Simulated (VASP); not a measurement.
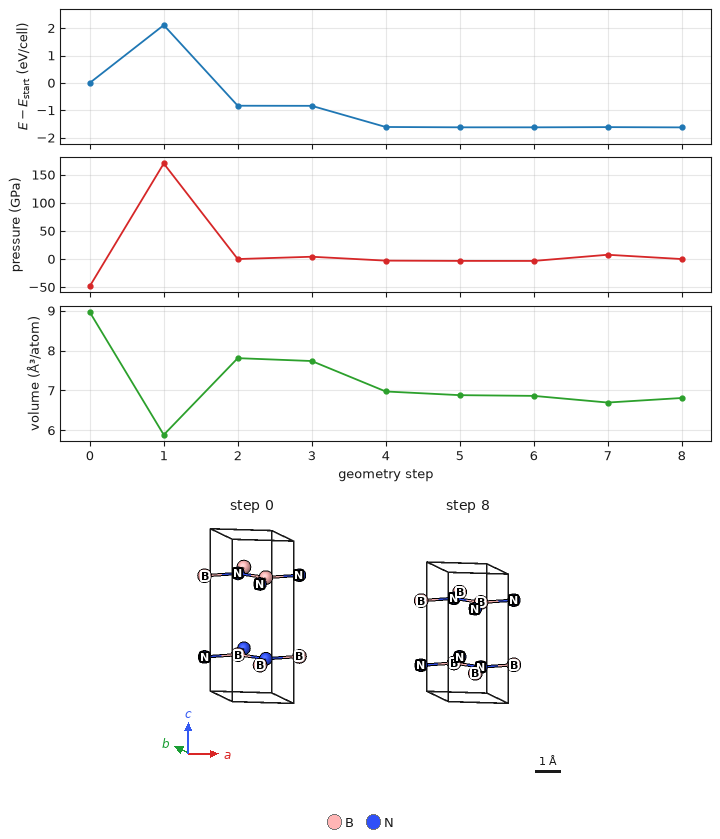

First and last geometry of a relaxation of a crystal of BN (set up in P6_3/mmc), with the history of the run. Style: ball-and-stick. Shown: the cell of the calculation, slightly off an axis.

The run lets cell and atoms move.

All numbers below come from Kohn-Sham DFT of a periodic cell, PBE with D3(BJ), VASP PAW PBE potentials, recommended in VASP 6.6.1.

Input
```
PREC = Accurate
ENCUT = 250
EDIFF = 1E-7
ISMEAR = 0
SIGMA = 0.02
LREAL = False
LASPH = True
NELM = 60
ALGO = Normal
ISIF = 3
LWAVE = False
LCHARG = False
GGA = PE
IVDW = 12
IBRION = 2
NSW = 80
EDIFFG = -0.002
```

Launched with:
```bash
cat potpaw_PBE.64/B/POTCAR potpaw_PBE.64/N/POTCAR > POTCAR
mpirun -np 1 vasp_std > vasp.out
```

**What do the curves and the structures tell?**

It converged. After 8 geometry steps the energy has fallen by 1.623 eV per cell of the calculation. All forces vanish by symmetry, so only the cell relaxes. Pressure: −48.40 GPa at the start and −0.01 GPa at the end. The atoms keep their places relative to the cell (all moves are under 0.005 Å). Cell: a = b 2.498 → 2.440 Å (−2.3 %), c 6.636 → 5.286 Å (−20.3 %). Volume −24.0 %. Among the contacts that change: B–N 1.442 → 1.409 Å. The space group stays P6_3/mmc (No. 194). At step 1 the optimiser overshot: the energy rose above the start, and later steps came back. The volume changes by over a tenth within one run on a fixed set of plane waves, so the end point should be relaxed again from the new cell. It ran on 1 thread of Intel(R) Xeon(R) Platinum 8488C (Sapphire Rapids) (shared host).

The PBE+D3(BJ) cell relaxation behind this (4 atoms in its input) needed 62 s of wall time on one MPI rank of Intel Xeon Platinum 8488C (Sapphire Rapids). The machine was shared, so the time is rough.

Refining the calculation:

A setting needs another look in the VASP run above. ENCUT = 250 eV lies below the default cutoff (ENMAX) of the N potential. An incomplete basis shows most in the stress, where it acts as a false pressure (Pulay stress), and so also in a relaxed cell. The usual choice for stresses is about 1.3 times the largest ENMAX.

So the calculation was run again with this line in the INCAR, all else as before:

```
ENCUT = 520
```

|  | first run | second run |
| --- | --- | --- |
| relaxed volume per atom (Å³) | 6.81 | 8.96 |
| relaxed length of the first cell vector (Å) | 2.440 | 2.507 |
| relaxed length of the third cell vector (Å) | 5.286 | 6.585 |
| gap on the k mesh (eV) | 4.13 | 4.27 |

With the change the relaxed volume per atom grows by 2.15 Å³ (32 %) and the gap rises by 0.14 eV. As far as this setting goes, the second run's values are the better ones. The other settings and the input cell are as before, and weren't tested.

Both runs used VASP 6.6.1, the later one in a build with local bug fixes that don't change this comparison. The second took 107 s on one core of an Intel Xeon 6975P-C, on a shared host.
